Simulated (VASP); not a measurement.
# Sb: workfunction calculation (part 1 of 2)

The run: workfunction calculation of Sb (slab, 7 atoms in the cell). Method and program: Kohn-Sham DFT of a periodic cell, PBE, VASP PAW PBE potentials, recommended, no spin polarisation (VASP 6.6.1).

The structure derives from an entry of the Crystallography Open Database. It belongs to a series of runs on one base structure; here: the (0 0 1) slab of Sb, cut from the database cell, not relaxed.

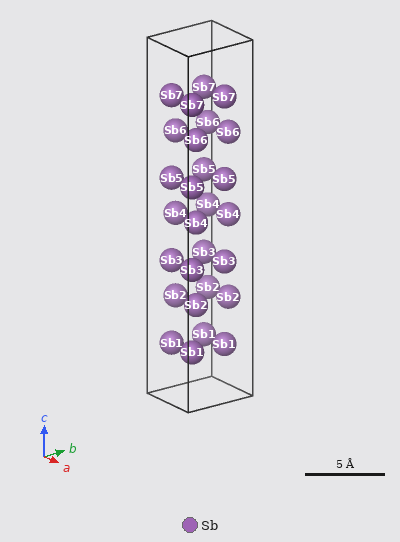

*The input geometry (spheres-only view of the 2 × 2 repeat of the cell, with the vacuum cut short, seen slightly off an axis; atoms are numbered from 1 in the order of the input).*

**INCAR**
```
PREC = Accurate
ENCUT = 520
EDIFF = 1E-6
ISMEAR = 0
SIGMA = 0.05
LREAL = False
LASPH = True
NELM = 60
ALGO = Normal
ISIF = 2
LWAVE = False
LCHARG = True
LDIPOL = True
IDIPOL = 3
DIPOL = 0.5 0.5 0.500
GGA = PE
LELF = True
LVHAR = True
LVACPOTAV = True
```

**KPOINTS**
```
Automatic mesh
0
Gamma
  9 9 1
```

**POSCAR**
```
Sb
1.0
    3.3690001795      0.0000000000      0.0000000000
   -1.6845000897      2.9176397408      0.0000000000
    0.0000000000      0.0000000000     30.9900000000
Sb
7
Direct
    0.6666666667      0.3333333334      0.2420135528
    0.3333333333      0.6666666666      0.3280090352
    0.6666666667      0.3333333334      0.4140045176
    0.3333333333      0.6666666666      0.5000000000
    0.6666666667      0.3333333334      0.5859954824
    0.3333333333      0.6666666666      0.6719909648
    0.6666666667      0.3333333334      0.7579864472
```

Run on 1 thread of Intel Xeon @ 2.50GHz (Skylake/Cascade Lake), 176 GiB of memory available, shared host.

Launched with:
```bash
mpirun -np 1 vasp_std > vasp.out
```

**OSZICAR**
```
N       E                     dE             d eps       ncg     rms          rms(c)
DAV:   1     0.227162613214E+03    0.22716E+03   -0.11144E+04   504   0.124E+03
DAV:   2    -0.482476496565E+01   -0.23199E+03   -0.22527E+03   693   0.204E+02
DAV:   3    -0.253372405275E+02   -0.20512E+02   -0.19912E+02   621   0.661E+01
DAV:   4    -0.265870060090E+02   -0.12498E+01   -0.12246E+01   763   0.153E+01
DAV:   5    -0.266420237878E+02   -0.55018E-01   -0.54664E-01   788   0.323E+00    0.456E+00
DAV:   6    -0.266232512232E+02    0.18773E-01   -0.38547E-01   731   0.217E+00    0.268E+00
DAV:   7    -0.273019273988E+02   -0.67868E+00   -0.66564E+00   703   0.985E+00    0.233E+00
DAV:   8    -0.265698112523E+02    0.73212E+00   -0.53280E+00   814   0.812E+00    0.299E-01
DAV:   9    -0.265910815370E+02   -0.21270E-01   -0.22655E-01   655   0.185E+00    0.292E-01
DAV:  10    -0.265886415512E+02    0.24400E-02   -0.16099E-02   648   0.574E-01    0.231E-01
DAV:  11    -0.265880323672E+02    0.60918E-03   -0.69533E-03   736   0.297E-01    0.125E-01
DAV:  12    -0.265878266238E+02    0.20574E-03   -0.32064E-03   716   0.187E-01    0.318E-02
DAV:  13    -0.265878651424E+02   -0.38519E-04   -0.16006E-03   703   0.106E-01    0.417E-02
DAV:  14    -0.265879135820E+02   -0.48440E-04   -0.84694E-04   676   0.554E-02    0.333E-02
DAV:  15    -0.265879877088E+02   -0.74127E-04   -0.75415E-04   700   0.358E-02    0.125E-02
DAV:  16    -0.265880968811E+02   -0.10917E-03   -0.88376E-04   611   0.272E-02    0.720E-03
DAV:  17    -0.265881482311E+02   -0.51350E-04   -0.51880E-04   603   0.185E-02    0.591E-03
DAV:  18    -0.265882174787E+02   -0.69248E-04   -0.51423E-04   613   0.174E-02    0.396E-03
DAV:  19    -0.265882647895E+02   -0.47311E-04   -0.33305E-04   470   0.117E-02    0.205E-03
DAV:  20    -0.265882961218E+02   -0.31332E-04   -0.21339E-04   397   0.558E-03    0.207E-03
DAV:  21    -0.265883873850E+02   -0.91263E-04   -0.67139E-04   577   0.114E-02    0.219E-03
DAV:  22    -0.265884196670E+02   -0.32282E-04   -0.31184E-04   364   0.789E-03    0.222E-03
DAV:  23    -0.265884301426E+02   -0.10476E-04   -0.96622E-05   354   0.305E-03    0.234E-03
DAV:  24    -0.265884357695E+02   -0.56269E-05   -0.58081E-05   331   0.486E-03    0.321E-03
DAV:  25    -0.265884518942E+02   -0.16125E-04   -0.76165E-05   580   0.104E-02    0.144E-03
DAV:  26    -0.265884559555E+02   -0.40614E-05   -0.34732E-05   354   0.515E-03    0.124E-03
DAV:  27    -0.265884576065E+02   -0.16510E-05   -0.15896E-05   354   0.239E-03    0.984E-04
DAV:  28    -0.265884587522E+02   -0.11457E-05   -0.10699E-05   333   0.187E-03    0.883E-04
DAV:  29    -0.265884595603E+02   -0.80808E-06   -0.69425E-06   334   0.204E-03
   1 F= -.26588460E+02 E0= -.26585386E+02  d E =-.614689E-02
```

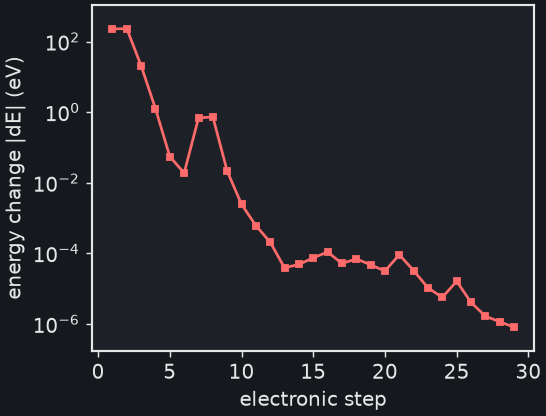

*Convergence of the self-consistent field: energy change |dE| against the electronic step.*

It takes 29 electronic steps. The density is held fixed in the first few steps, and dE rises again when its update begins.

**Parts of OUTCAR**
```
PREC = Accurate
   ENCUT = 520
   EDIFF = 1E-6
   ISMEAR = 0
   LREAL = False
   LASPH = True
   NELM = 60
   ISIF = 2
   GGA = PE

 ion  position               nearest neighbor table
   1  0.667  0.333  0.242-   2 3.30   2 3.30   2 3.30
   2  0.333  0.667  0.328-   1 3.30   3 3.30   1 3.30   3 3.30   1 3.30   3 3.30
   3  0.667  0.333  0.414-   2 3.30   4 3.30   2 3.30   4 3.30   2 3.30   4 3.30
   4  0.333  0.667  0.500-   3 3.30   5 3.30   3 3.30   5 3.30   3 3.30   5 3.30
   5  0.667  0.333  0.586-   4 3.30   6 3.30   4 3.30   6 3.30   4 3.30   6 3.30
   6  0.333  0.667  0.672-   7 3.30   5 3.30   7 3.30   5 3.30   7 3.30   5 3.30
   7  0.667  0.333  0.758-   6 3.30   6 3.30   6 3.30

  LATTYP: Found a hexagonal cell.
 ALAT       =     3.3690001795
 C/A-ratio  =     9.1985747548

  Lattice vectors:

 A1 = (   3.3690001795,   0.0000000000,   0.0000000000)
 A2 = (  -1.6845000897,   2.9176397408,   0.0000000000)
 A3 = (   0.0000000000,   0.0000000000,  30.9900000000)

Analysis of symmetry for initial positions (statically):
=====================================================================
 Subroutine PRICEL returns:
 Original cell was already a primitive cell.

 Routine SETGRP: Setting up the symmetry group for a
 hexagonal supercell.

 Subroutine GETGRP returns: Found 12 space group operations
 (whereof 12 operations were pure point group operations)
 out of a pool of 24 trial point group operations.

The static configuration has the point symmetry D_3h.

Analysis of symmetry for dynamics (positions and initial velocities):
=====================================================================
 Subroutine PRICEL returns:
 Original cell was already a primitive cell.

 Routine SETGRP: Setting up the symmetry group for a
 hexagonal supercell.

 Subroutine GETGRP returns: Found 12 space group operations
 (whereof 12 operations were pure point group operations)
 out of a pool of 24 trial point group operations.

The dynamic configuration has the point symmetry D_3h.

 Subroutine INISYM returns: Found 12 space group operations
 (whereof 12 operations are pure point group operations),
 and found     1 'primitive' translations

----------------------------------------------------------------------------------------

                                     Primitive cell

  volume of cell :     304.6171

  direct lattice vectors                    reciprocal lattice vectors
     3.369000179  0.000000000  0.000000000     0.296823968  0.171371398  0.000000000
    -1.684500090  2.917639741  0.000000000     0.000000000  0.342742795  0.000000000
     0.000000000  0.000000000 30.990000000     0.000000000  0.000000000  0.032268474

  length of vectors
     3.369000179  3.369000179 30.990000000     0.342742795  0.342742795  0.032268474

  position of ions in fractional coordinates (direct lattice)
     0.666666667  0.333333333  0.242013553
     0.333333333  0.666666667  0.328009035
     0.666666667  0.333333333  0.414004518
     0.333333333  0.666666667  0.500000000
     0.666666667  0.333333333  0.585995482
     0.333333333  0.666666667  0.671990965
     0.666666667  0.333333333  0.757986447

  ion indices of the primitive-cell ions
   primitive index   ion index
                 1           1
                 2           2
                 3           3
                 4           4
                 5           5
                 6           6
                 7           7

----------------------------------------------------------------------------------------

 KPOINTS: Automatic mesh

Automatic generation of k-mesh.
 Grid dimensions read from file:
 generate k-points for:    9    9    1

 Generating k-lattice:

  Cartesian coordinates                     Fractional coordinates (reciprocal lattice)
     0.032980441  0.019041266  0.000000000     0.111111111  0.000000000  0.000000000
     0.000000000  0.038082533  0.000000000     0.000000000  0.111111111  0.000000000
     0.000000000  0.000000000  0.032268474     0.000000000  0.000000000  1.000000000

  Length of vectors
     0.038082533  0.038082533  0.032268474

  Shift w.r.t. Gamma in fractional coordinates (k-lattice)
     0.000000000  0.000000000  0.000000000

 Subroutine IBZKPT returns following result:
 ===========================================

 Found     12 irreducible k-points:

 Following reciprocal coordinates:
            Coordinates               Weight
  0.000000  0.000000  0.000000      1.000000
  0.111111  0.000000  0.000000      6.000000
  0.222222  0.000000  0.000000      6.000000
  0.333333  0.000000  0.000000      6.000000
  0.444444  0.000000  0.000000      6.000000
  0.111111  0.111111  0.000000      6.000000
  0.222222  0.111111  0.000000     12.000000
  0.333333  0.111111  0.000000     12.000000
  0.444444  0.111111  0.000000      6.000000
  0.222222  0.222222  0.000000      6.000000
  0.333333  0.222222  0.000000     12.000000
  0.333333  0.333333  0.000000      2.000000
   k-points           NKPTS =     12   k-points in BZ     NKDIM =     12   number of bands    NBANDS=     21
   number of dos      NEDOS =    301   number of ions     NIONS =      7
   total plane-waves  NPLWV = 188160
   dimension x,y,z NGX =    28 NGY =   28 NGZ =  240
   dimension x,y,z NGXF=    56 NGYF=   56 NGZF=  480
   ions per type =               7
   NGX,Y,Z   is equivalent  to a cutoff of  13.82, 13.82, 12.87 a.u.
   NGXF,Y,Z  is equivalent  to a cutoff of  27.63, 27.63, 25.75 a.u.
 SYSTEM =  unknown system
   PREC   = accura    normal or accurate (medium, high low for compatibility)
   ISTART =      0    job   : 0-new  1-cont  2-samecut
   ICHARG =      2    charge: 1-file 2-atom 10-const
   ISPIN  =      1    spin polarized calculation?
   LNONCOLLINEAR =      F non collinear calculations
   LSORBIT =      F    spin-orbit coupling
   LASPH  =      T    aspherical Exc in radial PAW
   ENCUT  =  520.0 eV  38.22 Ry    6.18 a.u.   6.26  6.26 57.62*2*pi/ulx,y,z
   NELM   =     60;   NELMIN=  2; NELMDL= -5     # of ELM steps
   EDIFF  = 0.1E-05   stopping-criterion for ELM
   LREAL  =      F    real-space projection
   EDIFFG = 0.1E-04   stopping-criterion for IOM
   NSW    =      0    number of steps for IOM
   IBRION =     -1    ionic relax: 0-MD 1-quasi-New 2-CG
   NFREE  =      0    steps in history (QN), initial steepest desc. (CG)
   ISIF   =      2    stress and relaxation
   ISYM   =      2    0-nonsym 1-usesym 2-fastsym
   POTIM  = 0.5000    time-step for ionic-motion
   TEBEG  =    0.0;   TEEND  =   0.0 temperature during run
   PSTRESS=    0.0 pullay stress
   NELECT =      35.0000    total number of electrons
   NUPDOWN=      -1.0000    fix difference up-down
   EMIN   =  10.00;   EMAX   =-10.00  energy-range for DOS
   EFERMI =   0.00;   METHOD = LEGACY
   ISMEAR =     0;   SIGMA  =   0.05  broadening in eV -4-tet -1-fermi 0-gaus
   EFERMI_NEDOS =   21; number of points for ismear=-14 and -15
   IALGO  =     38    algorithm
   IMIX   =      4    mixing-type and parameters
     AMIX     =   0.40;   BMIX     =  1.00
     AMIX_MAG =   1.60;   BMIX_MAG =  1.00
  volume/ion in A,a.u.               =      43.52       293.67
  Fermi-wavevector in a.u.,A,eV,Ry     =   0.795877  1.503990  8.618210  0.633421
  Thomas-Fermi vector in A             =   1.902291
   LORBIT       =      0    0 simple, 1 ext, 2 COOP (PROOUT), +10 PAW based schemes
   GGA     = PE    functional components
   LHFCALC =     F    Hartree Fock is set to
```

(Continued in part 2 of 2.)

The VASP run behind this needed 4.1 min of wall time on one MPI rank of Intel Xeon Platinum 8259CL (Skylake/Cascade Lake). The machine was shared with other jobs.

Refining the calculation:

There is a warning in the output of the VASP run above:

```
Your highest band is occupied at some k-points! Unless you are
performing a calculation for an insulator or semiconductor, without
unoccupied bands, you have included TOO FEW BANDS!! Please increase
the parameter NBANDS in file INCAR to ensure that the highest band
is unoccupied at all k-points. It is always recommended to include
a few unoccupied bands to accelerate the convergence of
molecular-dynamics runs (even for insulators or semiconductors),
since the presence of unoccupied bands improves wavefunction
prediction and helps to suppress 'band-crossings'.
```

With 21 bands the highest one wasn't always empty. A run without an empty band can't tell whether further states should be occupied, and if they should, its results are off.

The run was repeated with this line in the INCAR, and nothing else changed:

```
NBANDS = 30
```

The warning no longer appears.

|  | first run | second run |
| --- | --- | --- |
| energy per atom, σ → 0 (eV) | -3.7979 | -3.8166 |
| largest force on an atom (eV/Å) | 0.508 | 0.376 |

With the change the energy per atom falls by 0.0187 eV and the largest force falls by 0.132 eV/Å. As far as this setting goes, the second run's values are the better ones. The other settings and the input cell are as before, and weren't tested.

Both runs used VASP 6.6.1, the later one in a build with local bug fixes that don't change this comparison. The second took 180 s on one core of an Intel Xeon 6975P-C, on a shared host.
